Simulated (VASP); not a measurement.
**Geometry relaxation, with input and output: ZrC (part 2 of 2)**

ZrC (Fm-3m, 2 atoms in the cell); Kohn-Sham DFT of a periodic cell, LDA, VASP PAW LDA potentials, recommended, no spin polarisation (VASP 6.6.1); cutoff 350 eV, 8×8×8 k-mesh, Gaussian smearing of 0.1 eV. The structure derives from an entry of the Crystallography Open Database.

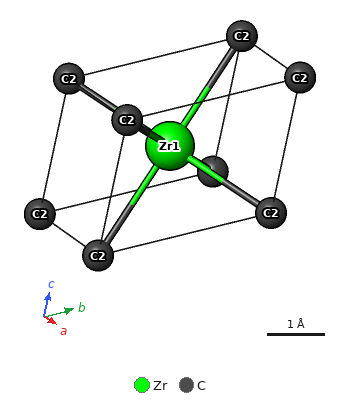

**Figure 1.** The geometry at step 1, counting from 0 (ball-and-stick view of the cell of the calculation, seen slightly off an axis; atoms are numbered from 1 in the order of the input).

### Parts of OUTCAR, continued
```
 -----------------------------------------------------------------------------------
      2.31538      2.31538      2.31538         0.000000     -0.000000      0.000000
      0.00000      0.00000      0.00000        -0.000000      0.000000     -0.000000
 -----------------------------------------------------------------------------------
    total drift:                                0.000000      0.000000      0.000000

  FREE ENERGIE OF THE ION-ELECTRON SYSTEM (eV)
  ---------------------------------------------------
  free  energy   TOTEN  =       -21.2797815125 eV

  energy  without entropy=      -21.2776756481  energy(sigma->0) =      -21.27872858

--------------------------------------- Ionic step        2  -------------------------------------------

 number of electron      16.0000001 magnetization

 E-fermi :  10.0554     XC(G=0): -12.6260

 val. band max:       10.0142338710   @ k =   0.1250   0.1250   0.0000
 cond. band min:      10.2479855996   @ k =   0.5000   0.5000   0.0000
 fundamental gap:      0.2337517286
 Fermi energy:        10.0554050284

 k-point     1 :       0.0000    0.0000    0.0000
  band No.  band energies     occupation
      1     -37.4987      2.00000
      2     -15.3196      2.00000
      3     -15.3196      2.00000
      4     -15.3196      2.00000
      5      -1.2449      2.00000
      6      11.0716      0.00000
      7      11.0716      0.00000
      8      11.0716      0.00000
      9      11.1499      0.00000
     10      11.1499      0.00000
     11      11.1499      0.00000
     12      13.0543      0.00000

 k-point     2 :       0.1250    0.0000    0.0000
  band No.  band energies     occupation
      1     -37.4793      2.00000
      2     -15.4887      2.00000
      3     -15.3344      2.00000
      4     -15.3344      2.00000
      5      -0.8608      2.00000
      6       9.2862      2.00000
      7       9.6561      2.00000
      8       9.6561      2.00000
      9      11.6926      0.00000
     10      11.6926      0.00000
     11      12.2063      0.00000
     12      14.7006      0.00000

 k-point     3 :       0.2500    0.0000    0.0000
  band No.  band energies     occupation
      1     -37.4320      2.00000
      2     -15.8741      2.00000
      3     -15.3683      2.00000
      4     -15.3683      2.00000
      5       0.1383      2.00000
      6       7.2725      2.00000
      7       8.2087      2.00000
      8       8.2087      2.00000
      9      12.7351      0.00000
     10      12.7351      0.00000
     11      12.9908      0.00000
     12      17.2805      0.00000

 k-point     4 :       0.3750    0.0000    0.0000
  band No.  band energies     occupation
      1     -37.3841      2.00000
      2     -16.2356      2.00000
      3     -15.4017      2.00000
      4     -15.4017      2.00000
      5       1.3868      2.00000
      6       5.5093      2.00000
      7       7.2869      2.00000
      8       7.2869      2.00000
      9      14.0987      0.00000
     10      14.0987      0.00000
     11      14.2313      0.00000
     12      18.7590      0.00000

 k-point     5 :       0.5000    0.0000    0.0000
  band No.  band energies     occupation
      1     -37.3641      2.00000
      2     -16.3795      2.00000
      3     -15.4156      2.00000
      4     -15.4156      2.00000
      5       2.1664      2.00000
      6       4.5814      2.00000
      7       6.9728      2.00000
      8       6.9728      2.00000
      9      14.8553      0.00000
     10      14.8553      0.00000
     11      15.7422      0.00000
     12      16.8978      0.00000

 [... the levels of 18 k-points are left out ...]

 k-point    24 :      -0.3750    0.2500    0.1250
  band No.  band energies     occupation
      1     -37.3420      2.00000
      2     -16.2181      2.00000
      3     -15.6926      2.00000
      4     -15.5090      2.00000
      5       1.3307      2.00000
      6       5.6917      2.00000
      7       7.5238      2.00000
      8       7.5713      2.00000
      9      13.6210      0.00000
     10      14.0719      0.00000
     11      15.6768      0.00000
     12      18.7194      0.00000

 [... further k-points ...]

------------------------ aborting loop because EDIFF is reached ----------------------------------------

  FORCE on cell =-STRESS in cart. coord.  units (eV):
  Direction    XX          YY          ZZ          XY          YZ          ZX
  --------------------------------------------------------------------------------------
  -------------------------------------------------------------------------------------
  Total        0.2695706      0.2695706      0.2695706      0.0000000      0.0000000      0.0000000
  in kB       17.5671687     17.5671687     17.5671687      0.0000000      0.0000000      0.0000000
  external PRESSURE =      17.5671687 kB  Pullay stress =       0.0000000 kB

 VOLUME and BASIS-vectors are now :
 -----------------------------------------------------------------------------
  energy-cutoff  :      350.00
  volume of cell :       24.59
      direct lattice vectors                 reciprocal lattice vectors
     0.000000000  2.307900765  2.307900765    -0.216647097  0.216647097  0.216647097
     2.307900765 -0.000000000  2.307900765     0.216647097 -0.216647097  0.216647097
     2.307900765  2.307900765 -0.000000000     0.216647097  0.216647097 -0.216647097

 POSITION                                       TOTAL-FORCE (eV/Angst)
 -----------------------------------------------------------------------------------
      2.30790      2.30790      2.30790        -0.000000      0.000000      0.000000
      2.30790      2.30790      4.61580         0.000000     -0.000000     -0.000000
 -----------------------------------------------------------------------------------
    total drift:                                0.000000      0.000000      0.000000

  FREE ENERGIE OF THE ION-ELECTRON SYSTEM (eV)
  ---------------------------------------------------
  free  energy   TOTEN  =       -21.2791281587 eV

  energy  without entropy=      -21.2770107574  energy(sigma->0) =      -21.27806946

--------------------------------------- Ionic step        3  -------------------------------------------

 number of electron      16.0000001 magnetization

 Free energy of the ion-electron system (eV)
  ---------------------------------------------------
  ext. energy  EPLUGINS =         0.00000000
  ---------------------------------------------------
  free energy    TOTEN  =       -21.27999878 eV

  energy without entropy =      -21.27788818  energy(sigma->0) =      -21.27894348

 E-fermi :   9.9766     XC(G=0): -12.5941

 val. band max:        9.9389582969   @ k =   0.1250   0.1250   0.0000
 cond. band min:      10.1620060470   @ k =   0.5000   0.5000   0.0000
 fundamental gap:      0.2230477501
 Fermi energy:         9.9766194785

 k-point     1 :       0.0000    0.0000    0.0000
  band No.  band energies     occupation
      1     -37.5999      2.00000
      2     -15.4267      2.00000
      3     -15.4267      2.00000
      4     -15.4267      2.00000
      5      -1.3022      2.00000
      6      10.9924      0.00000
      7      10.9924      0.00000
      8      10.9924      0.00000
      9      11.0703      0.00000
     10      11.0703      0.00000
     11      11.0703      0.00000
     12      12.9573      0.00000

 k-point     2 :       0.1250    0.0000    0.0000
  band No.  band energies     occupation
      1     -37.5810      2.00000
      2     -15.5918      2.00000
      3     -15.4413      2.00000
      4     -15.4413      2.00000
      5      -0.9224      2.00000
      6       9.2137      2.00000
      7       9.5844      2.00000
      8       9.5844      2.00000
      9      11.6089      0.00000
     10      11.6089      0.00000
     11      12.1195      0.00000
     12      14.5934      0.00000

 k-point     3 :       0.2500    0.0000    0.0000
  band No.  band energies     occupation
      1     -37.5351      2.00000
      2     -15.9683      2.00000
      3     -15.4745      2.00000
      4     -15.4745      2.00000
      5       0.0672      2.00000
      6       7.2057      2.00000
      7       8.1458      2.00000
      8       8.1458      2.00000
      9      12.6427      0.00000
     10      12.6427      0.00000
     11      12.8981      0.00000
     12      17.1548      0.00000

 k-point     4 :       0.3750    0.0000    0.0000
  band No.  band energies     occupation
      1     -37.4886      2.00000
      2     -16.3219      2.00000
      3     -15.5073      2.00000
      4     -15.5073      2.00000
      5       1.3048      2.00000
      6       5.4487      2.00000
      7       7.2297      2.00000
      8       7.2297      2.00000
      9      13.9933      0.00000
     10      13.9933      0.00000
     11      14.1292      0.00000
     12      18.6302      0.00000

 k-point     5 :       0.5000    0.0000    0.0000
  band No.  band energies     occupation
      1     -37.4692      2.00000
      2     -16.4627      2.00000
      3     -15.5209      2.00000
      4     -15.5209      2.00000
      5       2.0743      2.00000
      6       4.5290      2.00000
      7       6.9175      2.00000
      8       6.9175      2.00000
      9      14.7414      0.00000
     10      14.7414      0.00000
     11      15.6222      0.00000
     12      16.7904      0.00000

 [... the levels of 18 k-points are left out ...]

 k-point    24 :      -0.3750    0.2500    0.1250
  band No.  band energies     occupation
      1     -37.4477      2.00000
      2     -16.3050      2.00000
      3     -15.7915      2.00000
      4     -15.6122      2.00000
      5       1.2571      2.00000
      6       5.6310      2.00000
      7       7.4524      2.00000
      8       7.5083      2.00000
      9      13.5225      0.00000
     10      13.9688      0.00000
     11      15.5565      0.00000
     12      18.5733      0.00000

 [... further k-points ...]

------------------------ aborting loop because EDIFF is reached ----------------------------------------

  FORCE on cell =-STRESS in cart. coord.  units (eV):
  Direction    XX          YY          ZZ          XY          YZ          ZX
  --------------------------------------------------------------------------------------
  -------------------------------------------------------------------------------------
  Total        0.0000927      0.0000927      0.0000927      0.0000000     -0.0000000     -0.0000000
  in kB        0.0059995      0.0059995      0.0059995      0.0000000     -0.0000000     -0.0000000
  external PRESSURE =       0.0059995 kB  Pullay stress =       0.0000000 kB

 VOLUME and BASIS-vectors are now :
 -----------------------------------------------------------------------------
  energy-cutoff  :      350.00
  volume of cell :       24.75
      direct lattice vectors                 reciprocal lattice vectors
     0.000000000  2.312887522  2.312887522    -0.216179989  0.216179989  0.216179989
     2.312887522 -0.000000000  2.312887522     0.216179989 -0.216179989  0.216179989
     2.312887522  2.312887522 -0.000000000     0.216179989  0.216179989 -0.216179989

 POSITION                                       TOTAL-FORCE (eV/Angst)
 -----------------------------------------------------------------------------------
      2.31289      2.31289      2.31289        -0.000000      0.000000     -0.000000
      0.00000      0.00000     -0.00000         0.000000     -0.000000      0.000000
 -----------------------------------------------------------------------------------
    total drift:                                0.000000      0.000000      0.000000

  FREE ENERGIE OF THE ION-ELECTRON SYSTEM (eV)
  ---------------------------------------------------
  free  energy   TOTEN  =       -21.2799987820 eV

  energy  without entropy=      -21.2778881845  energy(sigma->0) =      -21.27894348

 reached required accuracy - stopping structural energy minimisation
```

### CONTCAR
```
ZrC
   1.00000000000000
     0.0000000000000000    2.3128875222456426    2.3128875222456426
     2.3128875222456426   -0.0000000000000000    2.3128875222456426
     2.3128875222456426    2.3128875222456426   -0.0000000000000000
  Zr              C
     1     1
Direct
     0.5000000000000000    0.5000000000000000    0.5000000000000000
     0.0000000000000000    0.0000000000000000    0.0000000000000000

  0.00000000E+00  0.00000000E+00  0.00000000E+00
  0.00000000E+00  0.00000000E+00  0.00000000E+00
```

### Trajectory as extended XYZ (Å, eV, eV/Å), 3 frames, from step=0 to step=2
```
2
Lattice="0.0000 2.3154 2.3154 2.3154 0.0000 2.3154 2.3154 2.3154 0.0000" Properties=species:S:1:pos:R:3:forces:R:3 step=0 energy=-21.27978
Zr    2.3154    2.3154    2.3154    0.0000   0.0000   0.0000
C     0.0000    0.0000    0.0000    0.0000   0.0000   0.0000
2
Lattice="0.0000 2.3079 2.3079 2.3079 -0.0000 2.3079 2.3079 2.3079 -0.0000" Properties=species:S:1:pos:R:3:forces:R:3 step=1 energy=-21.27913
Zr    2.3079    2.3079    2.3079    0.0000   0.0000   0.0000
C     2.3079    2.3079    4.6158    0.0000   0.0000   0.0000
2
Lattice="0.0000 2.3129 2.3129 2.3129 -0.0000 2.3129 2.3129 2.3129 -0.0000" Properties=species:S:1:pos:R:3:forces:R:3 step=2 energy=-21.28000
Zr    2.3129    2.3129    2.3129    0.0000   0.0000   0.0000
C     0.0000    0.0000    0.0000    0.0000   0.0000   0.0000
```

The run was set up as follows.

### INCAR
```
  ALGO = Normal
  EDIFF = 1E-7
  EDIFFG = -0.002
  ENCUT = 350
  GGA = CA
  IBRION = 2
  ISIF = 3
  ISMEAR = 0
  LASPH = True
  LCHARG = False
  LREAL = False
  LWAVE = False
  NELM = 100
  NSW = 80
  PREC = Accurate
  SIGMA = 0.1
```

### KPOINTS
```
k-points
0
Gamma
  8 8 8
```

### POSCAR
```
ZrC                                     
1.0
   -0.0000000000      2.3153797976      2.3153797976
    2.3153797976      0.0000000000      2.3153797976
    2.3153797976      2.3153797976     -0.0000000000
  Zr              C             
     1     1
Direct
     0.5000000000000000    0.5000000000000000    0.5000000000000000
     0.0000000000000000    0.0000000000000000    0.0000000000000000
```

Launched with:
```bash
cat potpaw_LDA.64/Zr_sv/POTCAR potpaw_LDA.64/C/POTCAR > POTCAR
mpirun -np 1 vasp_std > vasp.out
```

### Summary

- outcome: converged
- space group (tolerance 0.01 Å): Fm-3m (225)
- electrons treated: 16
- free energy: −21.2800 eV
- Fermi energy: 9.977 eV
- gap on the k-point mesh: none (metallic)
- pressure: 0.00 GPa
- final volume: 24.75 Å³
- largest force (length of the vector) at the end: under 0.001 eV/Å
- final cell: a = 3.271 Å, b = 3.271 Å, c = 3.271 Å, α = 60.00°, β = 60.00°, γ = 60.00°
- hardware: 1 thread of Intel Xeon (Sapphire Rapids), 64 GiB of memory available, shared host
- wall time: 13 s (CPU time 8.3 s; the host was busy)
- peak memory: 0.12 GiB

A second look at the settings:

There is a fault in the input of the VASP run above. ENCUT = 350 eV lies below the default cutoff (ENMAX) of the C potential. An incomplete basis shows most in the stress, where it acts as a false pressure (Pulay stress), and so also in a relaxed cell. The usual choice for stresses is about 1.3 times the largest ENMAX.

The run was repeated with this line in the INCAR, all else as before:

```
ENCUT = 520
```

|  | first run | second run |
| --- | --- | --- |
| relaxed volume per atom (Å³) | 12.37 | 12.53 |
| relaxed length of the first cell vector (Å) | 3.271 | 3.285 |

With the change the relaxed volume per atom grows by 0.16 Å³ (1.3 %). As far as this setting goes, the second run's values are the better ones. The other settings and the input cell are as before, and weren't tested.

Both runs used VASP 6.6.1, the later one in a build with local bug fixes that don't change this comparison. The second took 9.6 s on one core of an Intel Xeon 6975P-C, on a shared host.
